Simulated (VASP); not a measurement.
**Run report: Ti, geometry relaxation (part 3 of 4)**

Continued. System: Ti (P6₃/mmc, 2 atoms in the cell). Method: Kohn-Sham DFT of a periodic cell, PBE, VASP PAW PBE potentials, recommended, no spin polarisation (VASP 6.6.1); cutoff 200 eV, 18×18×10 k-mesh, Gaussian smearing of 0.1 eV. The structure derives from an entry of the Crystallography Open Database.

Geometry of the input (Å; fractional positions):
```
2.9500  0.0000  0.0000
-1.4750  2.5548  0.0000
0.0000  0.0000  4.6800
Ti 0.3333  0.6667  0.2500
Ti 0.6667  0.3333  0.7500
```

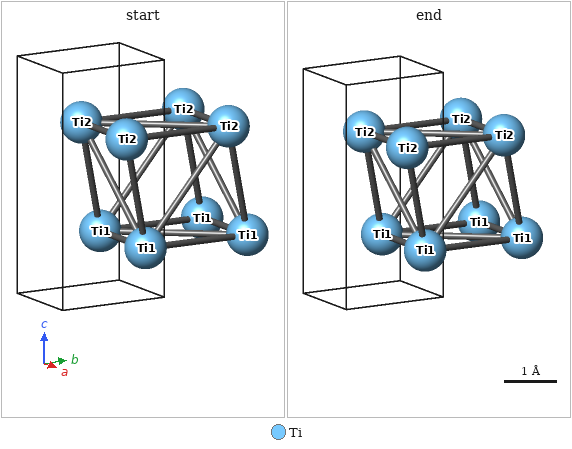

Figure 1. Before (left) and after (right) the relaxation, at one scale (ball-and-stick view of the cell of the calculation, repeated 2 × 2 × 1, seen slightly off an axis). After 9 geometry steps the energy has fallen by 0.724 eV per cell of the calculation. All forces vanish by symmetry, so only the cell relaxes. The atoms keep their places relative to the cell (all moves are under 0.005 Å). The volume changes by −14.6 %, with a = b 2.950 → 2.803 Å (−5.0 %), c 4.680 → 4.429 Å (−5.4 %). Distances before and after: Ti1–Ti2 2.894 → 2.743 Å, Ti1–Ti1 2.950 → 2.803 Å. The space group stays P6_3/mmc (No. 194). (Atoms are counted from 1 in the order of the input.)

Parts of OUTCAR
```
SYSTEM = Ti
   PREC = Accurate
   ENCUT = 200
   EDIFF = 1E-7
   ISMEAR = 0
   LREAL = .FALSE.
   LASPH = .TRUE.
   NELM = 100
   ISIF = 3
   GGA = PE
   IBRION = 2
   NSW = 80
   EDIFFG = -0.002

 ion  position               nearest neighbor table
   1  0.333  0.667  0.250-   2 2.89   2 2.89   2 2.89   2 2.89   2 2.89   2 2.89
   2  0.667  0.333  0.750-   1 2.89   1 2.89   1 2.89   1 2.89   1 2.89   1 2.89

  LATTYP: Found a hexagonal cell.
 ALAT       =     2.9500000000
 C/A-ratio  =     1.5864406780

  Lattice vectors:

 A1 = (   2.9500000000,   0.0000000000,   0.0000000000)
 A2 = (  -1.4750000000,   2.5547749400,   0.0000000000)
 A3 = (   0.0000000000,   0.0000000000,   4.6800000000)

Analysis of symmetry for initial positions (statically):
=====================================================================
 Subroutine PRICEL returns:
 Original cell was already a primitive cell.

 Routine SETGRP: Setting up the symmetry group for a
 hexagonal supercell.

 Subroutine GETGRP returns: Found 24 space group operations
 (whereof 12 operations were pure point group operations)
 out of a pool of 24 trial point group operations.

The static configuration has the point symmetry D_3d.
 The point group associated with its full space group is D_6h.

Analysis of symmetry for dynamics (positions and initial velocities):
=====================================================================
 Subroutine PRICEL returns:
 Original cell was already a primitive cell.

 Routine SETGRP: Setting up the symmetry group for a
 hexagonal supercell.

 Subroutine GETGRP returns: Found 24 space group operations
 (whereof 12 operations were pure point group operations)
 out of a pool of 24 trial point group operations.

The dynamic configuration has the point symmetry D_3d.
 The point group associated with its full space group is D_6h.

 Subroutine INISYM returns: Found 24 space group operations
 (whereof 12 operations are pure point group operations),
 and found     1 'primitive' translations

----------------------------------------------------------------------------------------

                                     Primitive cell

  volume of cell :      35.2712

  direct lattice vectors                    reciprocal lattice vectors
     2.950000000  0.000000000  0.000000000     0.338983051  0.195711956  0.000000000
    -1.475000000  2.554774940  0.000000000     0.000000000  0.391423911  0.000000000
     0.000000000  0.000000000  4.680000000     0.000000000  0.000000000  0.213675214

  length of vectors
     2.950000000  2.949999999  4.680000000     0.391423911  0.391423911  0.213675214

  position of ions in fractional coordinates (direct lattice)
     0.333333330  0.666666670  0.250000000
     0.666666670  0.333333330  0.750000000

  ion indices of the primitive-cell ions
   primitive index   ion index
                 1           1
                 2           2

----------------------------------------------------------------------------------------

 KPOINTS: regular mesh

Automatic generation of k-mesh.
 Grid dimensions read from file:
 generate k-points for:   18   18   10

 Generating k-lattice:

  Cartesian coordinates                     Fractional coordinates (reciprocal lattice)
     0.018832392  0.010872886  0.000000000     0.055555556  0.000000000  0.000000000
     0.000000000  0.021745773  0.000000000     0.000000000  0.055555556  0.000000000
     0.000000000  0.000000000  0.021367521     0.000000000  0.000000000  0.100000000

  Length of vectors
     0.021745773  0.021745773  0.021367521

  Shift w.r.t. Gamma in fractional coordinates (k-lattice)
     0.000000000  0.000000000  0.000000000

 Subroutine IBZKPT returns following result:
 ===========================================

 Found    222 irreducible k-points:

 Following reciprocal coordinates:
            Coordinates               Weight
  0.000000  0.000000  0.000000      1.000000
  0.055556 -0.000000  0.000000      6.000000
  0.111111 -0.000000  0.000000      6.000000
  0.166667  0.000000  0.000000      6.000000
  0.222222 -0.000000  0.000000      6.000000
  0.277778  0.000000  0.000000      6.000000
  0.333333 -0.000000  0.000000      6.000000
  0.388889 -0.000000  0.000000      6.000000
  0.444444 -0.000000  0.000000      6.000000
  0.500000 -0.000000  0.000000      3.000000
  0.055556  0.055556  0.000000      6.000000
  0.111111  0.055556  0.000000     12.000000
  0.166667  0.055556  0.000000     12.000000
  0.222222  0.055556  0.000000     12.000000
  0.277778  0.055556  0.000000     12.000000
  0.333333  0.055556  0.000000     12.000000
  0.388889  0.055556  0.000000     12.000000
  0.444444  0.055556  0.000000     12.000000
  0.111111  0.111111  0.000000      6.000000
  0.166667  0.111111  0.000000     12.000000
  0.222222  0.111111  0.000000     12.000000
  0.277778  0.111111  0.000000     12.000000
  0.333333  0.111111  0.000000     12.000000
  0.388889  0.111111  0.000000     12.000000
 [... further k-points ...]
   k-points           NKPTS =    222   k-points in BZ     NKDIM =    222   number of bands    NBANDS=     16
   number of dos      NEDOS =    301   number of ions     NIONS =      2
   total plane-waves  NPLWV =   4704
   dimension x,y,z NGX =    14 NGY =   14 NGZ =   24
   dimension x,y,z NGXF=    28 NGYF=   28 NGZF=   48
   ions per type =               2
   NGX,Y,Z   is equivalent  to a cutoff of   7.89,  7.89,  8.53 a.u.
   NGXF,Y,Z  is equivalent  to a cutoff of  15.78, 15.78, 17.05 a.u.
 SYSTEM =  Ti
   PREC   = accura    normal or accurate (medium, high low for compatibility)
   ISTART =      0    job   : 0-new  1-cont  2-samecut
   ICHARG =      2    charge: 1-file 2-atom 10-const
   ISPIN  =      1    spin polarized calculation?
   LNONCOLLINEAR =      F non collinear calculations
   LSORBIT =      F    spin-orbit coupling
   LASPH  =      T    aspherical Exc in radial PAW
   ENCUT  =  200.0 eV  14.70 Ry    3.83 a.u.   3.40  3.40  5.40*2*pi/ulx,y,z
   NELM   =    100;   NELMIN=  2; NELMDL= -5     # of ELM steps
   EDIFF  = 0.1E-06   stopping-criterion for ELM
   LREAL  =      F    real-space projection
   EDIFFG = -.2E-02   stopping-criterion for IOM
   NSW    =     80    number of steps for IOM
   IBRION =      2    ionic relax: 0-MD 1-quasi-New 2-CG
   NFREE  =      1    steps in history (QN), initial steepest desc. (CG)
   ISIF   =      3    stress and relaxation
   ISYM   =      2    0-nonsym 1-usesym 2-fastsym
   POTIM  = 0.5000    time-step for ionic-motion
   TEBEG  =    0.0;   TEEND  =   0.0 temperature during run
   PSTRESS=    0.0 pullay stress
   NELECT =      24.0000    total number of electrons
   NUPDOWN=      -1.0000    fix difference up-down
   EMIN   =  10.00;   EMAX   =-10.00  energy-range for DOS
   EFERMI =   0.00;   METHOD = LEGACY
   ISMEAR =     0;   SIGMA  =   0.10  broadening in eV -4-tet -1-fermi 0-gaus
   EFERMI_NEDOS =   21; number of points for ismear=-14 and -15
   IALGO  =     68    algorithm
   IMIX   =      4    mixing-type and parameters
     AMIX     =   0.40;   BMIX     =  1.00
     AMIX_MAG =   1.60;   BMIX_MAG =  1.00
  volume/ion in A,a.u.               =      17.64       119.01
  Fermi-wavevector in a.u.,A,eV,Ry     =   1.439920  2.721055 28.209912  2.073370
  Thomas-Fermi vector in A             =   2.558722
   LORBIT       =      0    0 simple, 1 ext, 2 COOP (PROOUT), +10 PAW based schemes
   GGA     = PE    functional components
   LHFCALC =     F    Hartree Fock is set to
   AEXX    =    0.0000 exact exchange contribution
   IVDW    =     0    specifies the selected vdW correction
   LEPSILON=     F    determine dielectric tensor
   LRPA    =     F    only Hartree local field effects (RPA)
 conjugate gradient relaxation of ions
 non-spin polarized calculation
 RMM-DIIS sequential band-by-band and
 Gauss-broadening in eV      SIGMA  =   0.10
  energy-cutoff  :      200.00
  volume of cell :       35.27
 maximum number of plane-waves:       240
 NGX is ok and might be reduce to    14
   NGX =  7   NGY =  7   NGZ = 11

--------------------------------------- Ionic step        1  -------------------------------------------

 number of electron      23.9999932 magnetization

 Free energy of the ion-electron system (eV)
  ---------------------------------------------------
  ext. energy  EPLUGINS =         0.00000000
  ---------------------------------------------------
  free energy    TOTEN  =       -15.38007502 eV

  energy without entropy =      -15.37066331  energy(sigma->0) =      -15.37536916

------------------------ aborting loop because EDIFF is reached ----------------------------------------

  FORCE on cell =-STRESS in cart. coord.  units (eV):
  Direction    XX          YY          ZZ          XY          YZ          ZX
  --------------------------------------------------------------------------------------
  -------------------------------------------------------------------------------------
  Total       -9.3643033     -9.3643033     -9.8282324      0.0000000     -0.0000000      0.0000000
  in kB     -425.3687089   -425.3687085   -446.4424498      0.0000000     -0.0000000      0.0000000
  external PRESSURE =    -432.3932891 kB  Pullay stress =       0.0000000 kB

 VOLUME and BASIS-vectors are now :
 -----------------------------------------------------------------------------
  energy-cutoff  :      200.00
  volume of cell :       35.27
      direct lattice vectors                 reciprocal lattice vectors
     2.950000000  0.000000000  0.000000000     0.338983051  0.195711956  0.000000000
    -1.475000000  2.554774940  0.000000000     0.000000000  0.391423911  0.000000000
     0.000000000  0.000000000  4.680000000     0.000000000  0.000000000  0.213675214

 POSITION                                       TOTAL-FORCE (eV/Angst)
 -----------------------------------------------------------------------------------
     -0.00000      1.70318      1.17000        -0.000000     -0.000000      0.000000
      1.47500      0.85159      3.51000         0.000000      0.000000      0.000000
 -----------------------------------------------------------------------------------
    total drift:                               -0.000009      0.000005     -0.000000

  FREE ENERGIE OF THE ION-ELECTRON SYSTEM (eV)
  ---------------------------------------------------
  free  energy   TOTEN  =       -15.3800750151 eV

  energy  without entropy=      -15.3706633147  energy(sigma->0) =      -15.37536916

--------------------------------------- Ionic step        2  -------------------------------------------

 number of electron      24.0000007 magnetization

 E-fermi :  19.4626     XC(G=0): -15.6793

 val. band max:       19.4289520645   @ k =   0.1111   0.0556   0.3000
 cond. band min:      19.4699186246   @ k =   0.3333   0.2222   0.0000
 fundamental gap:      0.0409665601
 Fermi energy:        19.4626082248

 k-point     1 :       0.0000    0.0000    0.0000
  band No.  band energies     occupation
      1     -38.1286      2.00000
      2     -36.0164      2.00000
      3     -16.3351      2.00000
      4     -11.4323      2.00000
      5     -11.4323      2.00000
      6     -10.6508      2.00000
      7     -10.6508      2.00000
      8     -10.3158      2.00000
      9      14.0949      2.00000
     10      14.1409      2.00000
     11      19.7885      0.00000
     12      19.7885      0.00000
     13      20.5749      0.00000
     14      21.2603      0.00000
     15      21.2603      0.00000
     16      26.4145      0.00000

 k-point     2 :       0.0556   -0.0000    0.0000
  band No.  band energies     occupation
      1     -38.0878      2.00000
      2     -35.9995      2.00000
      3     -16.2838      2.00000
      4     -11.5720      2.00000
      5     -11.4781      2.00000
      6     -10.7809      2.00000
      7     -10.6605      2.00000
      8     -10.3406      2.00000
      9      14.2602      2.00000
     10      14.3372      2.00000
     11      19.3911      1.68830
     12      19.9483      0.00000
     13      20.8803      0.00000
     14      21.1776      0.00000
     15      21.4090      0.00000
     16      24.5562      0.00000

 k-point     3 :       0.1111   -0.0000    0.0000
  band No.  band energies     occupation
      1     -37.9677      2.00000
      2     -35.9471      2.00000
      3     -16.1310      2.00000
      4     -11.9685      2.00000
      5     -11.6038      2.00000
      6     -11.1451      2.00000
      7     -10.6923      2.00000
      8     -10.4147      2.00000
      9      14.6772      2.00000
     10      14.9218      2.00000
     11      18.7063      2.00000
     12      20.4196      0.00000
     13      20.8984      0.00000
     14      21.3410      0.00000
     15      21.4332      0.00000
     16      22.4007      0.00000

 k-point     4 :       0.1667    0.0000    0.0000
  band No.  band energies     occupation
      1     -37.7762      2.00000
      2     -35.8691      2.00000
      3     -15.8839      2.00000
      4     -12.5602      2.00000
      5     -11.7843      2.00000
      6     -11.6818      2.00000
      7     -10.7501      2.00000
      8     -10.5411      2.00000
      9      15.0616      2.00000
     10      15.7829      2.00000
     11      18.1215      2.00000
     12      19.7634      0.00002
     13      20.6489      0.00000
     14      21.0786      0.00000
     15      21.1748      0.00000
     16      22.8122      0.00000

 k-point     5 :       0.2222   -0.0000    0.0000
  band No.  band energies     occupation
      1     -37.5262      2.00000
      2     -35.7808      2.00000
      3     -15.5545      2.00000
      4     -13.2625      2.00000
      5     -12.3122      2.00000
      6     -11.9911      2.00000
      7     -10.8298      2.00000
      8     -10.7214      2.00000
      9      15.0280      2.00000
     10      16.6214      2.00000
     11      18.0559      2.00000
     12      18.3549      2.00000
     13      20.5536      0.00000
     14      20.6271      0.00000
     15      22.1666      0.00000
     16      22.3968      0.00000

 [... the levels of 18 k-points are left out ...]

 k-point    24 :       0.3889    0.1111    0.0000
  band No.  band energies     occupation
      1     -36.3605      2.00000
      2     -35.6399      2.00000
      3     -15.3775      2.00000
      4     -14.2298      2.00000
      5     -13.8257      2.00000
      6     -12.9089      2.00000
      7     -11.8992      2.00000
      8     -11.4731      2.00000
      9      14.0067      2.00000
     10      14.5199      2.00000
     11      16.7431      2.00000
     12      19.1505      1.99999
     13      21.4348      0.00000
     14      21.5066      0.00000
     15      22.5399      0.00000
     16      26.3991      0.00000

 [... further k-points ...]

------------------------ aborting loop EDIFF was not reached (unconverged)  ----------------------------

  FORCE on cell =-STRESS in cart. coord.  units (eV):
  Direction    XX          YY          ZZ          XY          YZ          ZX
  --------------------------------------------------------------------------------------
  -------------------------------------------------------------------------------------
  Total       26.1355886     26.1355886     29.4966358     -0.0000000      0.0000000      0.0000000
  in kB     2596.6919994   2596.6919984   2930.6276370     -0.0000000      0.0000000      0.0000000
  external PRESSURE =    2708.0038783 kB  Pullay stress =       0.0000000 kB

 VOLUME and BASIS-vectors are now :
 -----------------------------------------------------------------------------
  energy-cutoff  :      200.00
  volume of cell :       16.13
      direct lattice vectors                 reciprocal lattice vectors
     2.283655701  0.000000000  0.000000000     0.437894381  0.252818439  0.000000000
    -1.141827851  1.977703850  0.000000000     0.000000000  0.505636878  0.000000000
     0.000000000 -0.000000000  3.570512364     0.000000000  0.000000000  0.280071849

 POSITION                                       TOTAL-FORCE (eV/Angst)
 -----------------------------------------------------------------------------------
     -0.00000      1.31847      0.89263         0.000000     -0.000000      0.000000
      1.14183      0.65923      2.67788        -0.000000      0.000000      0.000000
 -----------------------------------------------------------------------------------
    total drift:                               -0.000007      0.000004     -0.000000

  FREE ENERGIE OF THE ION-ELECTRON SYSTEM (eV)
  ---------------------------------------------------
  free  energy   TOTEN  =        -7.0834810802 eV
```

(Continued in part 4 of 4.)

Run time: the PBE cell relaxation behind this (2 atoms in its input) took 12 min on one MPI rank of Intel Xeon Platinum 8259CL (Skylake/Cascade Lake). Command: `mpirun -np 1 vasp_std > vasp.out`. The host was shared, so the time is rough.

A second look at the settings:

There is a fault in the input of the VASP run above. ENCUT = 200 eV lies below the default cutoff (ENMAX) of the Ti_sv potential. An incomplete basis shows most in the stress, where it acts as a false pressure (Pulay stress), and so also in a relaxed cell. The usual choice for stresses is about 1.3 times the largest ENMAX.

The run was repeated with this line in the INCAR, all else as before:

```
ENCUT = 360
```

|  | first run | second run |
| --- | --- | --- |
| relaxed volume per atom (Å³) | 15.07 | 17.21 |
| relaxed length of the first cell vector (Å) | 2.803 | 2.928 |
| relaxed length of the third cell vector (Å) | 4.429 | 4.635 |

With the change the relaxed volume per atom grows by 2.14 Å³ (14 %). As far as this setting goes, the second run's values are the better ones. The other settings and the input cell are as before, and weren't tested.

Both runs used VASP 6.6.1, the later one in a build with local bug fixes that don't change this comparison. The second took 237 s on one core of an Intel Xeon 6975P-C, on a shared host.
